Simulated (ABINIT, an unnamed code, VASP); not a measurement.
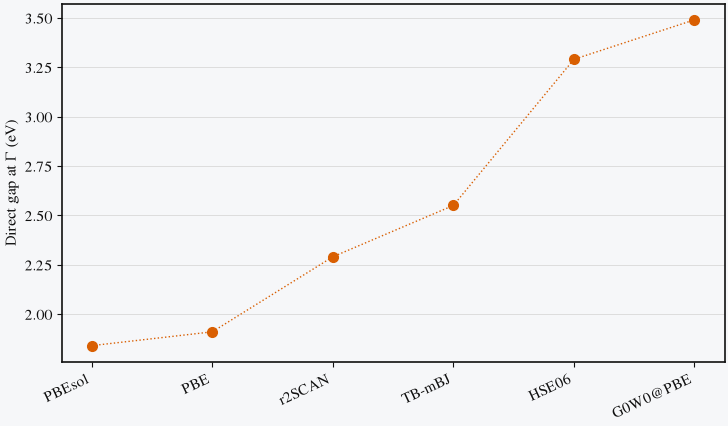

Direct gap at Γ, by several methods on one cell of cubic perovskite-type BaTiO₃, space group Pm-3m (No. 221), 5 atoms in the cell; cubic a = 4.006 Å. All runs are without spin-orbit coupling and carry no moments. The smallest gap is indirect or lies off these points.

### How do the methods rank at Γ?

From low to high: PBEsol 1.84, PBE 1.91, r2SCAN 2.29, TB-mBJ 2.55, HSE06 3.29, G0W0@PBE 3.49 eV. Too close to rank are PBEsol against PBE (different programs, potentials, meshes and cutoffs).

| method | program | Γ (eV) |
| --- | --- | --- |
| PBEsol | VASP | 1.84 |
| PBE | unnamed code | 1.91 |
| r2SCAN | VASP | 2.29 |
| TB-mBJ | ABINIT | 2.55 |
| HSE06 | unnamed code | 3.29 |
| G0W0@PBE | VASP | 3.49 |

Settings. PBEsol: VASP PAW PBE potentials, release 64 (Ba_sv, Ti_sv, O), 10×10×10 k mesh, 800 eV cutoff, Gaussian smearing of 0.01 eV (VASP 6.6.1). PBE: unnamed-code PAW, 7×7×7 k mesh, 420 eV cutoff, Fermi-Dirac smearing of 0.05 eV (unnamed code). r2SCAN: VASP PAW PBE potentials, release 64 (Ba_sv, Ti_sv, O), 8×8×8 k mesh, 520 eV cutoff, Gaussian smearing of 0.02 eV (VASP 6.6.1). TB-mBJ: JTH PAW LDA v2.0, 5×5×5 k mesh, 762 eV cutoff, Fermi-Dirac smearing of 0.05 eV (ABINIT 10.8.3 (patched build)). HSE06: unnamed-code PAW, 6×6×6 k mesh, 420 eV cutoff, Fermi-Dirac smearing of 0.05 eV (unnamed code). G0W0@PBE: PBE, VASP PAW PBE potentials, release 64 (Ba_sv_GW, Ti_sv_GW, O_GW), 4×4×4 k mesh, 500 eV cutoff, Gaussian smearing of 0.01 eV (VASP), G0W0 with GW iterations 1, cutoff of the response function 150 eV, frequency points 50 and empty bands 268.

These are six of the 7 methods that were run on this cell. The runs come from different programs and meshes, which adds differences of its own. BaTiO3 is cubic only at high temperature; at room temperature it is distorted. PBEsol, r2SCAN, TB-mBJ and HSE06: the PAW data sets were made with another functional. LDA, GGA and most meta-GGA functionals understate gaps. TB-mBJ: the constant c of TB-mBJ comes from the pseudo density here, which moves gaps by up to 0.3 eV between sets of potentials. G0W0@PBE: screening cutoff and mesh are small and nothing is extrapolated, so the quasiparticle values aren't converged. Over all k points computed the smallest gap is 1.70 eV in PBEsol, 1.87 eV in PBE, 2.13 eV in r2SCAN, 2.41 eV in TB-mBJ, 3.20 eV in HSE06 and 3.37 eV in G0W0@PBE, and such a mesh can miss a smaller one. The GW values are at finite bands, cutoffs and mesh, short of the basis limit.

Timing (inputs of 5 atoms): PBE single point in the unnamed code, 1.4 s on 2 threads; HSE06 band structure in the unnamed code, 96 s on one NVIDIA H100 GPU, with 2 threads. The times give a sense of scale, and aren't a controlled comparison. The hosts were shared with other jobs. The unnamed code was a development build.

Refining the calculation:

The output of one of the VASP runs behind these results (BaTiO3, GW on PBE, 4×4×4 mesh) holds a warning:

```
Automatic setting of frequency mesh for GW failed. Frequency mesh
properly not suitable for determining QP energies. Consider
increasing number of kpoints.
```

The frequency grid, with NOMEGA = 50 and OMEGAMAX left to VASP, is too coarse for a Kohn–Sham gap of 1.78 eV. The warning speaks of k-points, but it appears when OMEGAMAX/NOMEGA is more than about half the Kohn–Sham gap, and a denser frequency grid ends it on the same k mesh.

So the calculation was run again with these lines in the INCAR, all else as before:

```
NOMEGA = 96
OMEGAMAX = 30
```

The warning no longer appears. A third run, with NOMEGA = 192, tests whether that is enough.

|  | first run | second run | third run |
| --- | --- | --- | --- |
| quasiparticle gap (eV) | 3.37 | 3.15 | 3.08 |
| least direct quasiparticle gap (eV) | 3.49 | 3.27 | 3.20 |

The coarse grid made the gap 0.22 eV wider than the second run's. Refining further moves it by only 0.07 eV, so about 3.08 eV is the value to keep from these settings. The k mesh, the bands and the response cutoff are unchanged, so this says nothing about their convergence.

All runs used VASP 6.6.1, the later ones in a build with local bug fixes that don't change this comparison.

Launch commands:

- VASP (one of its runs): `mpirun -np 1 vasp_std > vasp.out`
- unnamed code (one of its runs): `dft run input.yaml --threads 2 --pin off --max-ram 5120MiB --backend cpu --events-out ev --progress --plain --runs-dir out`
- ABINIT: `abinit run.abi > log 2>&1`
